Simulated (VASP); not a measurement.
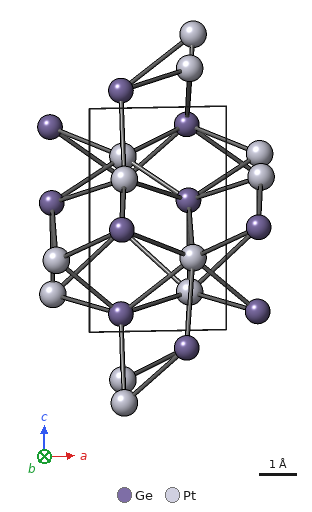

Starting structure of crystalline GePt (a generated structure, set up in P1). The picture is a ball-and-stick view of the cell of the calculation, reduced to other axes, seen along the b axis. Lengths and directions refer to the drawn axes.

The run lets cell and atoms move.

Level of theory: VASP, Kohn-Sham DFT of a periodic cell, PBE, VASP PAW PBE potentials, recommended.

Input
```
PREC = Normal ; ENCUT = 520
EDIFF = 1E-5 ; ISMEAR = 0
SIGMA = 0.15 ; LREAL = Auto
LASPH = True ; NELM = 80
ALGO = Fast ; ISIF = 3
LWAVE = False ; LCHARG = False
GGA = PE ; IBRION = 2
NSW = 110 ; EDIFFG = -0.03
ISYM = 0 ; KPAR = 4
```

Launched with:
```bash
cat potpaw_PBE.64/Ge_d/POTCAR potpaw_PBE.64/Pt/POTCAR > POTCAR
mpirun -np 4 vasp_std > vasp.out
```

The structure:
```
Ge Pt
1.0
     5.83521    0.03155   -0.05485
     0.02035    3.74987   -0.03628
    -0.05830   -0.05978    6.12908
Ge Pt
4 4
Direct
  0.68045 0.23669 0.54478
  0.79999 0.71086 0.07837
  0.32268 0.72383 0.41816
  0.17284 0.22972 0.92144
  0.97023 0.25486 0.31911
  0.50328 0.73210 0.82770
  0.02086 0.75757 0.67545
  0.52737 0.24419 0.21623
```

**Predict the outcome.**

Over 27 geometry steps the energy falls by 2.178 eV per cell of the calculation. The largest force component goes from 7.7 to 0.024 eV/Å. Pressure: 11.12 GPa at the start and 0.05 GPa at the end. A Ge atom moves most relative to the cell: 0.27 Å roughly along −c. By element the largest moves are Ge 0.27 Å, Pt 0.23 Å. The volume changes by +0.6 %, with a 3.750 → 3.747 Å (−0.1 %), b 5.836 → 5.827 Å (−0.1 %), c 6.130 → 6.180 Å (+0.8 %), α 88.9° → 90.0°, β 88.9° → 90.0°, γ 89.4° → 90.0°. Near-neighbour distances that change, for instance: Ge–Pt 2.188 → 2.677 Å, Pt–Pt 2.649 → 3.000 Å, Ge–Pt 2.207 → 2.509 Å, Ge–Pt 2.810 → 2.557 Å. Bond angles that change, for instance: Ge–Pt–Ge 167.7° → 156.9°, Pt–Ge–Pt 130.5° → 119.9°, Pt–Ge–Pt 59.3° → 69.7°. The space group stays P1 (No. 1). It ran on 4 threads of Intel(R) Xeon(R) Platinum 8488C (Sapphire Rapids), with other jobs on the host.

History of the run:

```
step  E − E(0), meV/atom  largest force component, eV/Å  pressure, GPa  volume, Å³/atom
   0                0.00                         7.6636          11.12           16.760
   1              -62.95                         0.7759         -15.48           19.706
   2             -205.25                         0.8324          -7.99           18.038
   3             -206.01                         0.8960          -7.74           17.981
   4             -206.25                         1.0857          -7.02           17.896
   5             -251.71                         0.7211           4.82           16.416
   6             -253.85                         0.6713           2.20           16.661
   7             -266.01                         0.3328           0.54           16.792
   8             -267.00                         0.3633           0.30           16.843
   9             -270.28                         0.1795          -0.81           16.933
  10             -270.80                         0.1280          -1.12           16.982
  11             -271.09                         0.1632           1.22           16.733
  12             -271.57                         0.1213          -0.01           16.841
  13             -271.56                         0.1111           0.28           16.826
  14             -271.57                         0.1180           0.07           16.832
  15             -271.57                         0.1138           0.34           16.829
  16             -271.95                         0.0648           0.32           16.829
  17             -272.03                         0.0597           0.32           16.830
  18             -272.07                         0.0755           0.34           16.830
  19             -272.08                         0.0686           0.31           16.830
  20             -272.08                         0.0698           0.32           16.830
  21             -272.11                         0.0190          -0.79           16.924
  22             -272.17                         0.0599          -0.39           16.885
  23             -272.17                         0.0598          -0.03           16.871
  24             -272.17                         0.0478          -0.38           16.878
  25             -272.17                         0.0582          -0.05           16.874
  26             -272.17                         0.0501          -0.02           16.876
  27             -272.23                         0.0236           0.05           16.866
```

After the run, drawn alike:

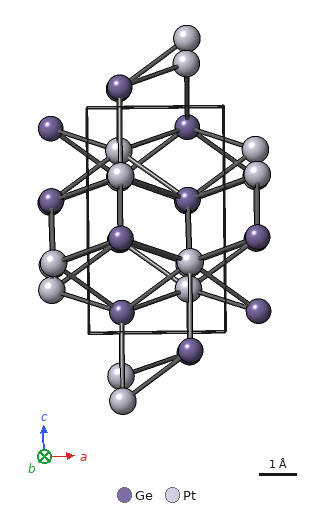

The PBE cell relaxation behind this (8 atoms in its input) took 17 min of wall time on 4 MPI ranks of Intel Xeon Platinum 8488C (Sapphire Rapids). The machine was shared with other jobs, which can slow a run.

A closer look at the VASP input:

There is a warning in the output of the VASP run above:

```
You have a (more or less) 'small supercell' and for smaller cells
it is recommended to use the reciprocal-space projection scheme!
The real-space optimization is not efficient for small cells and it
is also less accurate ...
Therefore, set LREAL=.FALSE. in the INCAR file.
```

LREAL = Auto evaluates the projectors on a real-space grid. That approximation is meant to save time in large cells, and LREAL = .FALSE. avoids its error.

The run was repeated with this line in the INCAR, and nothing else changed:

```
LREAL = .FALSE.
```

The warning no longer appears.

|  | first run | second run |
| --- | --- | --- |
| relaxed volume per atom (Å³) | 16.87 | 16.87 |
| relaxed length of the first cell vector (Å) | 5.827 | 5.828 |
| relaxed length of the second cell vector (Å) | 3.747 | 3.747 |
| relaxed length of the third cell vector (Å) | 6.180 | 6.180 |

Here the values hardly move, which could only be known by checking. The table's cell vectors are those of the input file, which needn't be the axes named or drawn above.

Both runs used VASP 6.6.1, the later one in a build with local bug fixes. The second took 23 min on one core of an Intel Xeon 6975P-C, on a shared host.
